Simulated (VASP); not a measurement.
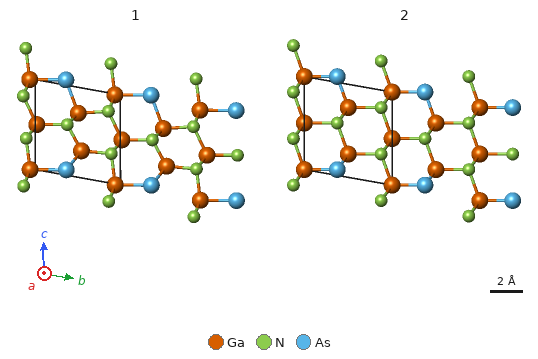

Two geometries of crystalline Ga$_{4}$AsN$_{3}$ (a generated structure, set up in Cm), drawn at one scale. One is the start of a relaxation, the other its converged end. Style: ball-and-stick. Shown: the cell of the calculation, repeated 1 × 2 × 1 with one cell outlined, along the a axis.

The calculation used Kohn-Sham DFT of a periodic cell, LDA, VASP PAW LDA potentials, recommended (VASP). Settings: plane-wave cutoff 300 eV; k-point mesh 4 × 4 × 3; occupations gaussian; smearing width 0.02 eV; no spin polarisation.

### Which geometry has the lower energy?

Structure 1 is the relaxed one. The run lets cell and atoms move. The energy falls by 407 meV per atom in 27 geometry steps. The largest force component goes from 7.1 to 0.0019 eV/Å. The pressure goes from −9.81 to −0.03 GPa. The largest moves relative to the cell, 0.34 Å, are those of Ga atoms. By element the largest moves are Ga 0.34 Å, N 0.13 Å, As 0.06 Å. The drawn cell changes as follows: a 3.407 → 3.286 Å (−3.6 %), b 5.901 → 5.726 Å (−3.0 %), c 5.901 → 5.711 Å (−3.2 %), α 99.6° → 100.0°, γ 106.8° → 106.7°; the volume changes by −9.5 %. Among the contacts that change: As–Ga 2.086 → 2.297 Å, Ga–N 2.086 → 1.892 Å, As–Ga 2.086 → 2.254 Å, Ga–N 2.086 → 1.919 Å. Bond angles that change, for instance: As–Ga–As 109.5° → 93.6°, Ga–As–Ga 109.5° → 93.6°, N–Ga–N 109.5° → 123.7°. The space group stays Cm (No. 8).

Timing: the LDA cell relaxation behind this (8 atoms in its input) took 4.7 min on 2 MPI ranks of Intel Xeon Platinum 8259CL (Skylake/Cascade Lake). Command: `mpirun -np 2 vasp_std > vasp.out`. The host was shared with other jobs.

Follow-up:

There is a fault in the input of the VASP run above. ENCUT = 300 eV lies below the default cutoff (ENMAX) of the N potential. An incomplete basis shows most in the stress, where it acts as a false pressure (Pulay stress), and so also in a relaxed cell. The usual choice for stresses is about 1.3 times the largest ENMAX.

So the calculation was run again with this line in the INCAR, all else as before:

```
ENCUT = 520
```

|  | first run | second run |
| --- | --- | --- |
| relaxed volume per atom (Å³) | 12.65 | 13.42 |
| relaxed length of the first cell vector (Å) | 3.286 | 3.358 |
| relaxed length of the second cell vector (Å) | 5.726 | 5.823 |
| relaxed length of the third cell vector (Å) | 5.711 | 5.829 |

With the change the relaxed volume per atom grows by 0.77 Å³ (6.1 %). As far as this setting goes, the second run's values are the better ones. The other settings and the input cell are as before, and weren't tested. The table's cell vectors are those of the input file, which needn't be the axes named or drawn above.

Both runs used VASP 6.6.1, the later one in a build with local bug fixes that don't change this comparison. The second took 19 min on one core of an Intel Xeon Platinum 8375C, on a shared host.
